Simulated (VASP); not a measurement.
**Workfunction calculation of CdTe (part 1 of 2)**

The run: workfunction calculation of CdTe (slab, 14 atoms in the cell). Method and program: Kohn-Sham DFT of a periodic cell, PBEsol, VASP PAW PBE potentials, recommended, no spin polarisation (VASP 6.6.1).

The structure derives from an entry of the Crystallography Open Database.

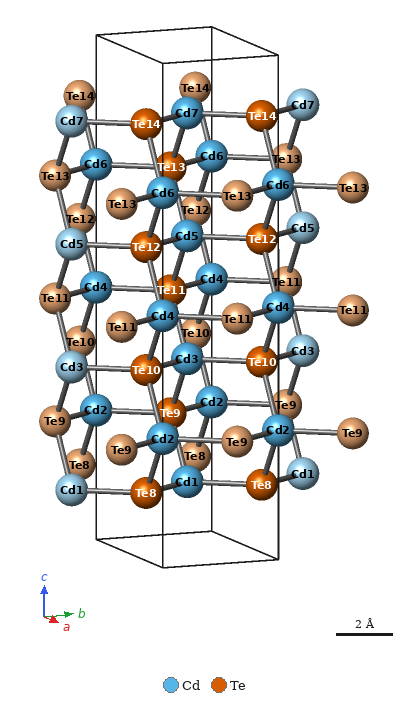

The structure (ball-and-stick view of the cell of the calculation, seen slightly off an axis; neighbours outside the cell are drawn fainter; atoms are numbered from 1 in the order of the input). An atom can appear more than once, as a periodic image. Near neighbours in the periodic cell (some may lie outside the picture): Cd has 3 Te at 2.78 Å; Cd has 4 Te at 2.78 Å; Te has 3 Cd at 2.78 Å; Te has 4 Cd at 2.78 Å.

Key numbers:

- outcome: converged
- electrons treated: 126
- free energy: −36.4263 eV
- gap on the k-point mesh: 0.62 eV
- largest force (length of the vector): 0.930 eV/Å
- hardware: 8 threads of Intel Xeon (Sapphire Rapids), 176 GiB of memory available, shared host
- wall time: 2.3 min (CPU time 18 min)
- peak memory: 0.74 GiB

INCAR:
```
  PREC = Accurate
  ENCUT = 520
  EDIFF = 1E-6
  ISMEAR = 0
  SIGMA = 0.05
  LREAL = False
  LASPH = True
  NELM = 80
  ALGO = Fast
  ISIF = 2
  LWAVE = False
  LCHARG = True
  LDIPOL = True
  IDIPOL = 3
  DIPOL = 0.5 0.5 0.500
  GGA = PS
  LVHAR = True
  LVACPOTAV = True
  KPAR = 8
```

KPOINTS:
```
regular mesh
0
Gamma
  4 6 1
```

POSCAR:
```
CdTe
1.0
    6.4100000000      0.0000000000      0.0000000000
    0.0000000000      4.5325544670      0.0000000000
    0.0000000000      0.0000000000     18.5976633992
Cd Te
7 7
Direct
    0.5000000000      0.5000000000      0.1344254892
    0.0000000000      0.0000000000      0.2562836593
    0.5000000000      0.5000000000      0.3781418297
    0.0000000000      0.0000000000      0.5000000000
    0.5000000000      0.5000000000      0.6218581703
    0.0000000000      0.0000000000      0.7437163407
    0.5000000000      0.5000000000      0.8655745108
    0.7500000000      0.0000000000      0.1344254892
    0.2500000000      0.5000000000      0.2562836593
    0.7500000000      0.0000000000      0.3781418297
    0.2500000000      0.5000000000      0.5000000000
    0.7500000000      0.0000000000      0.6218581703
    0.2500000000      0.5000000000      0.7437163407
    0.7500000000      0.0000000000      0.8655745108
```

Run as:
```bash
cat potpaw_PBE.64/Cd/POTCAR potpaw_PBE.64/Te/POTCAR > POTCAR
mpirun -np 8 vasp_std > vasp.out
```

OSZICAR:
```
N       E                     dE             d eps       ncg     rms          rms(c)
DAV:   1     0.835243075071E+03    0.83524E+03   -0.55049E+04  1800   0.144E+03
DAV:   2     0.174124916242E+02   -0.81783E+03   -0.79147E+03  1996   0.337E+02
DAV:   3    -0.375326348293E+02   -0.54945E+02   -0.54530E+02  2045   0.846E+01
DAV:   4    -0.387806488940E+02   -0.12480E+01   -0.12452E+01  2112   0.109E+01
DAV:   5    -0.388082553138E+02   -0.27606E-01   -0.27600E-01  2189   0.175E+00    0.150E+01
RMM:   6    -0.366416778962E+02    0.21666E+01   -0.50800E+00  1803   0.788E+00    0.118E+01
RMM:   7    -0.364410436021E+02    0.20063E+00   -0.23013E+00  1880   0.329E+00    0.344E+00
RMM:   8    -0.364245406165E+02    0.16503E-01   -0.14648E-01  1983   0.145E+00    0.112E+00
RMM:   9    -0.364235142831E+02    0.10263E-02   -0.25488E-02  1993   0.482E-01    0.529E-01
RMM:  10    -0.364248855485E+02   -0.13713E-02   -0.54581E-03  2083   0.210E-01    0.141E-01
RMM:  11    -0.364259302738E+02   -0.10447E-02   -0.11923E-03  2053   0.988E-02    0.773E-02
RMM:  12    -0.364261493869E+02   -0.21911E-03   -0.39854E-04  2074   0.579E-02    0.384E-02
RMM:  13    -0.364262264738E+02   -0.77087E-04   -0.97428E-05  2119   0.260E-02    0.311E-02
RMM:  14    -0.364263320552E+02   -0.10558E-03   -0.12727E-04  2096   0.291E-02    0.334E-02
RMM:  15    -0.364263325043E+02   -0.44909E-06   -0.38306E-05  2052   0.188E-02    0.953E-03
RMM:  16    -0.364263336377E+02   -0.11335E-05   -0.14048E-05  1671   0.773E-03    0.508E-03
RMM:  17    -0.364263337917E+02   -0.15392E-06   -0.15654E-06  1347   0.312E-03
   1 F= -.36426334E+02 E0= -.36426334E+02  d E =-.308093E-12
```

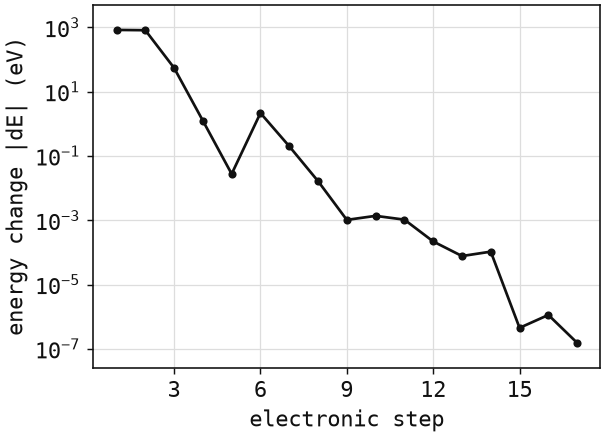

Convergence of the self-consistent field: energy change |dE| against the electronic step. It takes 17 electronic steps. The density is held fixed in the first few steps, and dE rises again when its update begins.

Parts of OUTCAR:
```
PREC = Accurate
   ENCUT = 520
   EDIFF = 1E-6
   ISMEAR = 0
   LREAL = False
   LASPH = True
   NELM = 80
   ISIF = 2
   GGA = PS

 ion  position               nearest neighbor table
   1  0.500  0.500  0.134-   9 2.78   8 2.78   8 2.78
   2  0.000  0.000  0.256-   8 2.78   9 2.78   9 2.78  10 2.78
   3  0.500  0.500  0.378-  10 2.78  10 2.78  11 2.78   9 2.78
   4  0.000  0.000  0.500-  11 2.78  11 2.78  12 2.78  10 2.78
   5  0.500  0.500  0.622-  12 2.78  12 2.78  11 2.78  13 2.78
   6  0.000  0.000  0.744-  14 2.78  13 2.78  13 2.78  12 2.78
   7  0.500  0.500  0.866-  13 2.78  14 2.78  14 2.78
   8  0.750  0.000  0.134-   2 2.78   1 2.78   1 2.78
   9  0.250  0.500  0.256-   1 2.78   2 2.78   2 2.78   3 2.78
  10  0.750  0.000  0.378-   3 2.78   3 2.78   4 2.78   2 2.78
  11  0.250  0.500  0.500-   4 2.78   4 2.78   5 2.78   3 2.78
  12  0.750  0.000  0.622-   5 2.78   5 2.78   4 2.78   6 2.78
  13  0.250  0.500  0.744-   7 2.78   6 2.78   6 2.78   5 2.78
  14  0.750  0.000  0.866-   6 2.78   7 2.78   7 2.78

  LATTYP: Found a simple orthorhombic cell.
 ALAT       =     4.5325544670
 B/A-ratio  =     1.4142135625
 C/A-ratio  =     4.1031307036

  Lattice vectors:

 A1 = (   0.0000000000,  -4.5325544670,   0.0000000000)
 A2 = (   6.4100000000,   0.0000000000,   0.0000000000)
 A3 = (   0.0000000000,   0.0000000000,  18.5976633992)

Analysis of symmetry for initial positions (statically):
=====================================================================
 Subroutine PRICEL returns:
 Original cell was already a primitive cell.

 Routine SETGRP: Setting up the symmetry group for a
 simple orthorhombic supercell.

 Subroutine GETGRP returns: Found  4 space group operations
 (whereof  4 operations were pure point group operations)
 out of a pool of  8 trial point group operations.

The static configuration has the point symmetry C_2v.

Analysis of symmetry for dynamics (positions and initial velocities):
=====================================================================
 Subroutine PRICEL returns:
 Original cell was already a primitive cell.

 Routine SETGRP: Setting up the symmetry group for a
 simple orthorhombic supercell.

 Subroutine GETGRP returns: Found  4 space group operations
 (whereof  4 operations were pure point group operations)
 out of a pool of  8 trial point group operations.

The dynamic configuration has the point symmetry C_2v.

 Subroutine INISYM returns: Found  4 space group operations
 (whereof  4 operations are pure point group operations),
 and found     1 'primitive' translations

----------------------------------------------------------------------------------------

                                     Primitive cell

  volume of cell :     540.3305

  direct lattice vectors                    reciprocal lattice vectors
     6.410000000  0.000000000  0.000000000     0.156006240  0.000000000  0.000000000
     0.000000000  4.532554467  0.000000000     0.000000000  0.220626141  0.000000000
     0.000000000  0.000000000 18.597663399     0.000000000  0.000000000  0.053770196

  length of vectors
     6.410000000  4.532554467 18.597663399     0.156006240  0.220626141  0.053770196

  position of ions in fractional coordinates (direct lattice)
     0.500000000  0.500000000  0.134425489
     0.000000000  0.000000000  0.256283659
     0.500000000  0.500000000  0.378141830
     0.000000000  0.000000000  0.500000000
     0.500000000  0.500000000  0.621858170
     0.000000000  0.000000000  0.743716341
     0.500000000  0.500000000  0.865574511
     0.750000000  0.000000000  0.134425489
     0.250000000  0.500000000  0.256283659
     0.750000000  0.000000000  0.378141830
     0.250000000  0.500000000  0.500000000
     0.750000000  0.000000000  0.621858170
     0.250000000  0.500000000  0.743716341
     0.750000000  0.000000000  0.865574511

  ion indices of the primitive-cell ions
   primitive index   ion index
                 1           1
                 2           2
                 3           3
                 4           4
                 5           5
                 6           6
                 7           7
                 8           8
                 9           9
                10          10
                11          11
                12          12
                13          13
                14          14

----------------------------------------------------------------------------------------

 KPOINTS: regular mesh

Automatic generation of k-mesh.
 Grid dimensions read from file:
 generate k-points for:    4    6    1

 Generating k-lattice:

  Cartesian coordinates                     Fractional coordinates (reciprocal lattice)
     0.039001560  0.000000000  0.000000000     0.250000000  0.000000000  0.000000000
     0.000000000  0.036771023  0.000000000     0.000000000  0.166666667  0.000000000
     0.000000000  0.000000000  0.053770196     0.000000000  0.000000000  1.000000000

  Length of vectors
     0.039001560  0.036771023  0.053770196

  Shift w.r.t. Gamma in fractional coordinates (k-lattice)
     0.000000000  0.000000000  0.000000000

 Subroutine IBZKPT returns following result:
 ===========================================

 Found     12 irreducible k-points:

 Following reciprocal coordinates:
            Coordinates               Weight
  0.000000  0.000000  0.000000      1.000000
  0.250000  0.000000  0.000000      2.000000
  0.500000  0.000000  0.000000      1.000000
  0.000000  0.166667  0.000000      2.000000
  0.250000  0.166667  0.000000      4.000000
  0.500000  0.166667  0.000000      2.000000
  0.000000  0.333333  0.000000      2.000000
  0.250000  0.333333  0.000000      4.000000
  0.500000  0.333333  0.000000      2.000000
  0.000000  0.500000  0.000000      1.000000
  0.250000  0.500000  0.000000      2.000000
  0.500000  0.500000  0.000000      1.000000
   k-points           NKPTS =     12   k-points in BZ     NKDIM =     12   number of bands    NBANDS=     75
   number of dos      NEDOS =    301   number of ions     NIONS =     14
   total plane-waves  NPLWV = 241920
   dimension x,y,z NGX =    48 NGY =   36 NGZ =  140
   dimension x,y,z NGXF=    96 NGYF=   72 NGZF=  280
   ions per type =               7   7
   NGX,Y,Z   is equivalent  to a cutoff of  12.45, 13.20, 12.51 a.u.
   NGXF,Y,Z  is equivalent  to a cutoff of  24.90, 26.41, 25.03 a.u.
 SYSTEM =  unknown system
   PREC   = accura    normal or accurate (medium, high low for compatibility)
   ISTART =      0    job   : 0-new  1-cont  2-samecut
   ICHARG =      2    charge: 1-file 2-atom 10-const
   ISPIN  =      1    spin polarized calculation?
   LNONCOLLINEAR =      F non collinear calculations
   LSORBIT =      F    spin-orbit coupling
   LASPH  =      T    aspherical Exc in radial PAW
   ENCUT  =  520.0 eV  38.22 Ry    6.18 a.u.  11.92  8.43 34.58*2*pi/ulx,y,z
   NELM   =     80;   NELMIN=  2; NELMDL= -5     # of ELM steps
   EDIFF  = 0.1E-05   stopping-criterion for ELM
   LREAL  =      F    real-space projection
   EDIFFG = 0.1E-04   stopping-criterion for IOM
   NSW    =      0    number of steps for IOM
   IBRION =     -1    ionic relax: 0-MD 1-quasi-New 2-CG
   NFREE  =      0    steps in history (QN), initial steepest desc. (CG)
   ISIF   =      2    stress and relaxation
   ISYM   =      2    0-nonsym 1-usesym 2-fastsym
   POTIM  = 0.5000    time-step for ionic-motion
   TEBEG  =    0.0;   TEEND  =   0.0 temperature during run
   PSTRESS=    0.0 pullay stress
   NELECT =     126.0000    total number of electrons
   NUPDOWN=      -1.0000    fix difference up-down
   EMIN   =  10.00;   EMAX   =-10.00  energy-range for DOS
   EFERMI =   0.00;   METHOD = LEGACY
   ISMEAR =     0;   SIGMA  =   0.05  broadening in eV -4-tet -1-fermi 0-gaus
   EFERMI_NEDOS =   21; number of points for ismear=-14 and -15
   IALGO  =     68    algorithm
   IMIX   =      4    mixing-type and parameters
     AMIX     =   0.40;   BMIX     =  1.00
     AMIX_MAG =   1.60;   BMIX_MAG =  1.00
  volume/ion in A,a.u.               =      38.60       260.45
  Fermi-wavevector in a.u.,A,eV,Ry     =   1.007655  1.904192 13.814929  1.015369
  Thomas-Fermi vector in A             =   2.140473
   LORBIT       =      0    0 simple, 1 ext, 2 COOP (PROOUT), +10 PAW based schemes
   GGA     = PS    functional components
   LHFCALC =     F    Hartree Fock is set to
   AEXX    =    0.0000 exact exchange contribution
   IVDW    =     0    specifies the selected vdW correction
   LEPSILON=     F    determine dielectric tensor
   LRPA    =     F    only Hartree local field effects (RPA)
 non-spin polarized calculation
 RMM-DIIS sequential band-by-band and
 Gauss-broadening in eV      SIGMA  =   0.05
  energy-cutoff  :      520.00
  volume of cell :      540.33
 maximum number of plane-waves:     14619
 NGX is ok and might be reduce to    48
   NGX = 23   NGY = 17   NGZ = 69

 dipolmoment           0.000000      0.000000     -0.000000 electrons x Angstroem

 number of electron     126.0000021 magnetization

 dipolmoment           0.000000      0.000000      0.000000 electrons x Angstroem

 Free energy of the ion-electron system (eV)
  ---------------------------------------------------
  ext. energy  EPLUGINS =         0.00000000
  ---------------------------------------------------
  free energy    TOTEN  =       -36.42633379 eV

  energy without entropy =      -36.42633379  energy(sigma->0) =      -36.42633379

 E-fermi :   1.6392     XC(G=0):  -8.0112

 val. band max:        1.4043525576   @ k =   0.0000   0.0000   0.0000
 cond. band min:       2.0276011996   @ k =   0.0000   0.0000   0.0000
 fundamental gap:      0.6232486420
 Fermi energy:         1.6392065698

 k-point     1 :       0.0000    0.0000    0.0000
  band No.  band energies     occupation
      1      -9.9404      2.00000
      2      -9.8021      2.00000
      3      -9.6486      2.00000
      4      -9.4703      2.00000
      5      -9.4259      2.00000
      6      -9.0276      2.00000
      7      -9.0102      2.00000
      8      -6.9660      2.00000
      9      -6.9579      2.00000
     10      -6.9561      2.00000
     11      -6.9438      2.00000
     12      -6.9278      2.00000
     13      -6.9196      2.00000
     14      -6.9116      2.00000
     15      -6.9007      2.00000
     16      -6.8901      2.00000
     17      -6.8770      2.00000
     18      -6.8470      2.00000
     19      -6.8377      2.00000
     20      -6.8326      2.00000
     21      -6.8061      2.00000
     22      -6.7954      2.00000
     23      -6.7853      2.00000
     24      -6.7839      2.00000
     25      -6.7753      2.00000
     26      -6.7607      2.00000
     27      -6.7306      2.00000
     28      -6.7264      2.00000
     29      -6.7244      2.00000
     30      -6.7094      2.00000
     31      -6.7011      2.00000
     32      -6.6878      2.00000
     33      -6.6599      2.00000
     34      -6.6460      2.00000
     35      -6.6336      2.00000
     36      -6.6228      2.00000
     37      -6.6187      2.00000
     38      -6.6127      2.00000
     39      -6.4039      2.00000
     40      -6.2301      2.00000
     41      -6.1325      2.00000
     42      -6.1251      2.00000
     43      -3.0554      2.00000
     44      -2.8977      2.00000
     45      -2.6340      2.00000
     46      -2.1668      2.00000
     47      -1.3889      2.00000
     48      -1.1861      2.00000
     49      -1.0878      2.00000
     50      -0.6781      2.00000
     51      -0.4814      2.00000
     52      -0.4223      2.00000
     53      -0.3367      2.00000
     54      -0.1851      2.00000
     55       0.2205      2.00000
     56       0.4824      2.00000
     57       0.5014      2.00000
     58       0.7144      2.00000
     59       1.0692      2.00000
     60       1.2180      2.00000
     61       1.3285      2.00000
     62       1.3651      2.00000
     63       1.4044      2.00000
     64       2.0276      0.00000
     65       2.9593      0.00000
     66       3.5586      0.00000
     67       3.9915      0.00000
     68       4.2543      0.00000
     69       4.3475      0.00000
     70       4.3510      0.00000
     71       4.4752      0.00000
     72       5.0544      0.00000
     73       5.1364      0.00000
     74       5.9085      0.00000
     75       6.0761      0.00000
```

(Continued in part 2 of 2.)

A second look at the settings:

The output of the VASP run above holds a warning:

```
The minimum charge density times volume of the cell along the axis
of the dipole correction is larger 1E-1, which could mean that your
workfunction is not accurate as there is no field free region in
your cell. Please consider either increasing the size of your cell
along the dipole correction (vacuum dimension) or perhaps
increasing the precision of your calculation.
```

The vacuum is too thin. The density hasn't died away where the dipole correction puts its step in the potential, so the correction isn't reliable.

The run was repeated with 8 Å more vacuum around the slab, and nothing else changed.

The warning no longer appears.

|  | first run | second run |
| --- | --- | --- |
| gap on the k mesh (eV) | 0.62 | 0.76 |
| energy per atom, σ → 0 (eV) | -2.6019 | -2.6043 |
| largest force on an atom (eV/Å) | 0.930 | 0.909 |

With the change the gap rises by 0.14 eV and the energy per atom falls by 0.0024 eV. As far as this setting goes, the second run's values are the better ones. The other settings are as before, and weren't tested. A separate warning, that VASP found no points to average the vacuum level over, does appear in the second run's output, so the level should be checked against the potential.

Both runs used VASP 6.6.1, the later one in a build with local bug fixes that don't change this comparison. The second took 24 min on one core of an Intel Xeon 6975P-C, on a shared host.
